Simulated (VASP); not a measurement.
## Electronic-structure run, with input and output: Ga₂AsN (part 2 of 2)

Continued. System: Ga₂AsN (4 atoms in the cell). Method: Kohn-Sham DFT of a periodic cell, PBEsol, VASP PAW PBE potentials, recommended, no spin polarisation (VASP 6.6.1); cutoff 200 eV, 8×8×8 k-mesh, Gaussian smearing of 0.02 eV. 

Geometry of the input (Å; fractional positions):
```
0.0000  -2.3590  -2.3590
-2.3590  0.0000  -2.3590
2.4565  2.4565  -4.8154
Ga 0.5154  0.5154  0.4538
Ga 0.9821  0.9821  0.0538
N  0.8716  0.8716  0.3853
As 0.3810  0.3810  0.8570
```

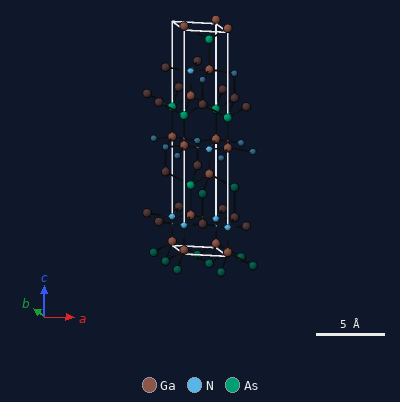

Figure 1. The structure as given in the input (ball-and-stick view of the cell 3 times as large as that of the calculation, set on its symmetry axes, seen slightly off an axis; neighbours outside the cell are drawn fainter).

Parts of OUTCAR, continued
```
   k-points           NKPTS =     65   k-points in BZ     NKDIM =     65   number of bands    NBANDS=     26
   number of dos      NEDOS =    301   number of ions     NIONS =      4
   total plane-waves  NPLWV =   7168
   dimension x,y,z NGX =    16 NGY =   16 NGZ =   28
   dimension x,y,z NGXF=    32 NGYF=   32 NGZF=   56
   ions per type =               2   1   1
   NGX,Y,Z   is equivalent  to a cutoff of   7.97,  7.97,  7.84 a.u.
   NGXF,Y,Z  is equivalent  to a cutoff of  15.95, 15.95, 15.68 a.u.
 SYSTEM =  Ga2AsN
   PREC   = accura    normal or accurate (medium, high low for compatibility)
   ISTART =      0    job   : 0-new  1-cont  2-samecut
   ICHARG =      2    charge: 1-file 2-atom 10-const
   ISPIN  =      1    spin polarized calculation?
   LNONCOLLINEAR =      F non collinear calculations
   LSORBIT =      F    spin-orbit coupling
   LASPH  =      T    aspherical Exc in radial PAW
   ENCUT  =  200.0 eV  14.70 Ry    3.83 a.u.   3.85  3.85  6.85*2*pi/ulx,y,z
   NELM   =     60;   NELMIN=  2; NELMDL= -5     # of ELM steps
   EDIFF  = 0.1E-06   stopping-criterion for ELM
   LREAL  =      F    real-space projection
   EDIFFG = 0.1E-05   stopping-criterion for IOM
   NSW    =      0    number of steps for IOM
   IBRION =     -1    ionic relax: 0-MD 1-quasi-New 2-CG
   NFREE  =      0    steps in history (QN), initial steepest desc. (CG)
   ISIF   =      2    stress and relaxation
   ISYM   =      2    0-nonsym 1-usesym 2-fastsym
   POTIM  = 0.5000    time-step for ionic-motion
   TEBEG  =    0.0;   TEEND  =   0.0 temperature during run
   PSTRESS=    0.0 pullay stress
   NELECT =      36.0000    total number of electrons
   NUPDOWN=      -1.0000    fix difference up-down
   EMIN   =  10.00;   EMAX   =-10.00  energy-range for DOS
   EFERMI =   0.00;   METHOD = LEGACY
   ISMEAR =     0;   SIGMA  =   0.02  broadening in eV -4-tet -1-fermi 0-gaus
   EFERMI_NEDOS =   21; number of points for ismear=-14 and -15
   IALGO  =     38    algorithm
   IMIX   =      4    mixing-type and parameters
     AMIX     =   0.40;   BMIX     =  1.00
     AMIX_MAG =   1.60;   BMIX_MAG =  1.00
  volume/ion in A,a.u.               =      13.53        91.33
  Fermi-wavevector in a.u.,A,eV,Ry     =   1.428946  2.700316 27.781546  2.041886
  Thomas-Fermi vector in A             =   2.548953
   LORBIT       =      0    0 simple, 1 ext, 2 COOP (PROOUT), +10 PAW based schemes
   GGA     = PS    functional components
   LHFCALC =     F    Hartree Fock is set to
   AEXX    =    0.0000 exact exchange contribution
   IVDW    =     0    specifies the selected vdW correction
   LEPSILON=     F    determine dielectric tensor
   LRPA    =     F    only Hartree local field effects (RPA)
 non-spin polarized calculation
 Gauss-broadening in eV      SIGMA  =   0.02
  energy-cutoff  :      200.00
  volume of cell :       54.14
 maximum number of plane-waves:       360
   NGX =  7   NGY =  7   NGZ = 13

 number of electron      36.0000099 magnetization

 Free energy of the ion-electron system (eV)
  ---------------------------------------------------
  ext. energy  EPLUGINS =         0.00000000
  ---------------------------------------------------
  free energy    TOTEN  =       -19.09710430 eV

  energy without entropy =      -19.09698737  energy(sigma->0) =      -19.09704584

 E-fermi :   8.1430     XC(G=0): -11.7453

 val. band max:        8.1241656449   @ k =  -0.1250  -0.1250   0.3750
 cond. band min:       8.1638602631   @ k =   0.1250   0.0000   0.0000
 fundamental gap:      0.0396946182
 Fermi energy:         8.1430497664

 k-point     1 :       0.0000    0.0000    0.0000
  band No.  band energies     occupation
      1     -11.0284      2.00000
      2      -8.7479      2.00000
      3      -8.7479      2.00000
      4      -8.7353      2.00000
      5      -8.5454      2.00000
      6      -8.5454      2.00000
      7      -8.2054      2.00000
      8      -8.2054      2.00000
      9      -8.1663      2.00000
     10      -8.0552      2.00000
     11      -8.0552      2.00000
     12      -5.9702      2.00000
     13      -1.6695      2.00000
     14       4.2284      2.00000
     15       4.2284      2.00000
     16       5.7809      2.00000
     17       6.5181      2.00000
     18       8.7928      0.00000
     19       8.7928      0.00000
     20      13.0196      0.00000
     21      13.3327      0.00000
     22      13.4824      0.00000
     23      13.4824      0.00000
     24      14.0435      0.00000
     25      14.0435      0.00000
     26      15.7225      0.00000

 k-point     2 :       0.1250    0.0000    0.0000
  band No.  band energies     occupation
      1     -10.9396      2.00000
      2      -8.7763      2.00000
      3      -8.7173      2.00000
      4      -8.6352      2.00000
      5      -8.5504      2.00000
      6      -8.5472      2.00000
      7      -8.2707      2.00000
      8      -8.1864      2.00000
      9      -8.0903      2.00000
     10      -8.0638      2.00000
     11      -8.0364      2.00000
     12      -5.7778      2.00000
     13      -1.4149      2.00000
     14       2.9561      2.00000
     15       3.9556      2.00000
     16       5.8230      2.00000
     17       6.7734      2.00000
     18       7.6079      2.00000
     19       8.1639      0.14115
     20      12.5275      0.00000
     21      12.7978      0.00000
     22      13.5511      0.00000
     23      13.9789      0.00000
     24      14.8837      0.00000
     25      14.8963      0.00000
     26      16.7343      0.00000

 k-point     3 :       0.2500    0.0000    0.0000
  band No.  band energies     occupation
      1     -10.7494      2.00000
      2      -8.7871      2.00000
      3      -8.6972      2.00000
      4      -8.5809      2.00000
      5      -8.5443      2.00000
      6      -8.4800      2.00000
      7      -8.3465      2.00000
      8      -8.1851      2.00000
      9      -8.1099      2.00000
     10      -8.0732      2.00000
     11      -7.8075      2.00000
     12      -5.2348      2.00000
     13      -0.7851      2.00000
     14       1.2512      2.00000
     15       3.4066      2.00000
     16       4.0272      2.00000
     17       5.1721      2.00000
     18       7.1049      2.00000
     19       8.8151      0.00000
     20      11.4702      0.00000
     21      11.7955      0.00000
     22      13.6216      0.00000
     23      14.6420      0.00000
     24      15.6206      0.00000
     25      16.7172      0.00000
     26      16.8144      0.00000

 k-point     4 :       0.3750    0.0000    0.0000
  band No.  band energies     occupation
      1     -10.5814      2.00000
      2      -8.7534      2.00000
      3      -8.6505      2.00000
      4      -8.6084      2.00000
      5      -8.5058      2.00000
      6      -8.4428      2.00000
      7      -8.3269      2.00000
      8      -8.1656      2.00000
      9      -8.1388      2.00000
     10      -8.0570      2.00000
     11      -7.3794      2.00000
     12      -4.5189      2.00000
     13      -0.7430      2.00000
     14       0.8729      2.00000
     15       1.7383      2.00000
     16       2.9906      2.00000
     17       4.0101      2.00000
     18       6.3319      2.00000
     19       9.2406      0.00000
     20      10.9089      0.00000
     21      11.5677      0.00000
     22      13.0621      0.00000
     23      14.9497      0.00000
     24      15.5023      0.00000
     25      16.8660      0.00000
     26      17.1526      0.00000

 k-point     5 :       0.5000    0.0000    0.0000
  band No.  band energies     occupation
      1     -10.5281      2.00000
      2      -8.7611      2.00000
      3      -8.6330      2.00000
      4      -8.6103      2.00000
      5      -8.4994      2.00000
      6      -8.4724      2.00000
      7      -8.3059      2.00000
      8      -8.1564      2.00000
      9      -8.1491      2.00000
     10      -8.0603      2.00000
     11      -7.1201      2.00000
     12      -4.1763      2.00000
     13      -0.8498      2.00000
     14       0.1454      2.00000
     15       2.2016      2.00000
     16       2.8035      2.00000
     17       2.8149      2.00000
     18       6.0568      2.00000
     19       9.2394      0.00000
     20      10.7406      0.00000
     21      11.3317      0.00000
     22      13.2546      0.00000
     23      14.9880      0.00000
     24      15.3916      0.00000
     25      16.3728      0.00000
     26      17.2084      0.00000

 [... the levels of 18 k-points are left out ...]

 k-point    24 :       0.3750    0.0000    0.1250
  band No.  band energies     occupation
      1     -10.5886      2.00000
      2      -8.7639      2.00000
      3      -8.6614      2.00000
      4      -8.5984      2.00000
      5      -8.5122      2.00000
      6      -8.4491      2.00000
      7      -8.3331      2.00000
      8      -8.1624      2.00000
      9      -8.1337      2.00000
     10      -8.0620      2.00000
     11      -7.3904      2.00000
     12      -4.4296      2.00000
     13      -0.6972      2.00000
     14       0.4127      2.00000
     15       1.7039      2.00000
     16       2.9283      2.00000
     17       4.6500      2.00000
     18       6.4507      2.00000
     19       8.9075      0.00000
     20      10.9546      0.00000
     21      11.6072      0.00000
     22      12.9817      0.00000
     23      14.5679      0.00000
     24      15.1883      0.00000
     25      17.1829      0.00000
     26      17.8349      0.00000

 [... further k-points ...]

------------------------ aborting loop because EDIFF is reached ----------------------------------------

  FORCE on cell =-STRESS in cart. coord.  units (eV):
  Direction    XX          YY          ZZ          XY          YZ          ZX
  --------------------------------------------------------------------------------------
  -------------------------------------------------------------------------------------
  Total      -14.5300473    -14.5300473    -14.5300473      0.6513760     -0.6513760     -0.6513760
  in kB     -430.0291064   -430.0291064   -430.0291064     19.2780252    -19.2780252    -19.2780252
  external PRESSURE =    -430.0291064 kB  Pullay stress =       0.0000000 kB

 VOLUME and BASIS-vectors are now :
 -----------------------------------------------------------------------------
  energy-cutoff  :      200.00
  volume of cell :       54.14
      direct lattice vectors                 reciprocal lattice vectors
     0.000000000 -2.358952271 -2.358952271     0.107041731 -0.316875281 -0.107041731
    -2.358952271  0.000000000 -2.358952271    -0.316875281  0.107041731 -0.107041731
     2.456482810  2.456482810 -4.815435081     0.102791819  0.102791819 -0.102791819

 POSITION                                       TOTAL-FORCE (eV/Angst)
 -----------------------------------------------------------------------------------
     -0.10095     -0.10095     -4.61696        -0.024587     -0.024587      0.024587
     -2.18435     -2.18435     -4.89251        -0.027911     -0.027911      0.027911
     -1.10937     -1.10937     -5.96748         0.078095      0.078095     -0.078095
      1.20640      1.20640     -5.92430        -0.025596     -0.025596      0.025596
 -----------------------------------------------------------------------------------
    total drift:                               -0.001700     -0.001700      0.003004

  FREE ENERGIE OF THE ION-ELECTRON SYSTEM (eV)
  ---------------------------------------------------
  free  energy   TOTEN  =       -19.0971043031 eV

  energy  without entropy=      -19.0969873733  energy(sigma->0) =      -19.09704584
```

CONTCAR
```
Ga2AsN
   1.00000000000000
     0.0000000000000000   -2.3589522711000002   -2.3589522711000002
    -2.3589522711000002    0.0000000000000000   -2.3589522711000002
     2.4564828099999998    2.4564828099999998   -4.8154350811000004
  Ga              N               As
     2     1     1
Direct
     0.5153894551165195    0.5153894551165195    0.4538316346504345
     0.9820522779209782    0.9820522779209782    0.0538431662370584
     0.8715535755584867    0.8715535755584867    0.3853392733245471
     0.3810046914040157    0.3810046914040157    0.8569859257879600

  0.00000000E+00  0.00000000E+00  0.00000000E+00
  0.00000000E+00  0.00000000E+00  0.00000000E+00
  0.00000000E+00  0.00000000E+00  0.00000000E+00
  0.00000000E+00  0.00000000E+00  0.00000000E+00
```

Results in brief

| quantity | value |
| --- | --- |
| outcome | converged |
| space group (tolerance 0.01 Å) | R3m (160) |
| electrons treated | 36 |
| free energy | −19.0971 eV |
| Fermi energy of the self-consistent step | 8.143 eV |
| gap on the k-point mesh | none (metallic) |
| gap on the band path | 0.00 eV |
| pressure | −43.00 GPa |
| largest force (length of the vector) | 0.135 eV/Å |
| hardware | 1 thread of Intel Xeon (Granite Rapids), 64 GiB of memory available, shared host |
| wall time | 19 s |
| peak memory | 0.15 GiB |

Notes

The cell is under a tension of 43 GPa at this level, so it is not at its volume of zero pressure.

Checking the settings:

There is a fault in the input of the VASP run above. ENCUT = 200 eV lies below the default cutoff (ENMAX) of the N potential. An incomplete basis shows most in the stress, where it acts as a false pressure (Pulay stress), and so also in a relaxed cell. The usual choice for stresses is about 1.3 times the largest ENMAX.

So the calculation was run again with this line in the INCAR, all else as before:

```
ENCUT = 520
```

|  | first run | second run |
| --- | --- | --- |
| pressure (GPa) | -43.00 | 31.56 |
| largest force on an atom (eV/Å) | 0.135 | 0.118 |

With the change the pressure rises by 74.56 GPa. As far as this setting goes, the second run's values are the better ones. The other settings and the input cell are as before, and weren't tested. The first pressure is no guide to how far the cell lies from equilibrium.

Both runs used VASP 6.6.1, the later one in a build with local bug fixes that don't change this comparison. The second took 109 s on one core of an Intel Xeon 6975P-C, on a shared host.

The calculation was started with:

```sh
cat potpaw_PBE.64/Ga_d/POTCAR potpaw_PBE.64/N/POTCAR potpaw_PBE.64/As/POTCAR > POTCAR
mpirun -np 1 vasp_std > vasp.out
```
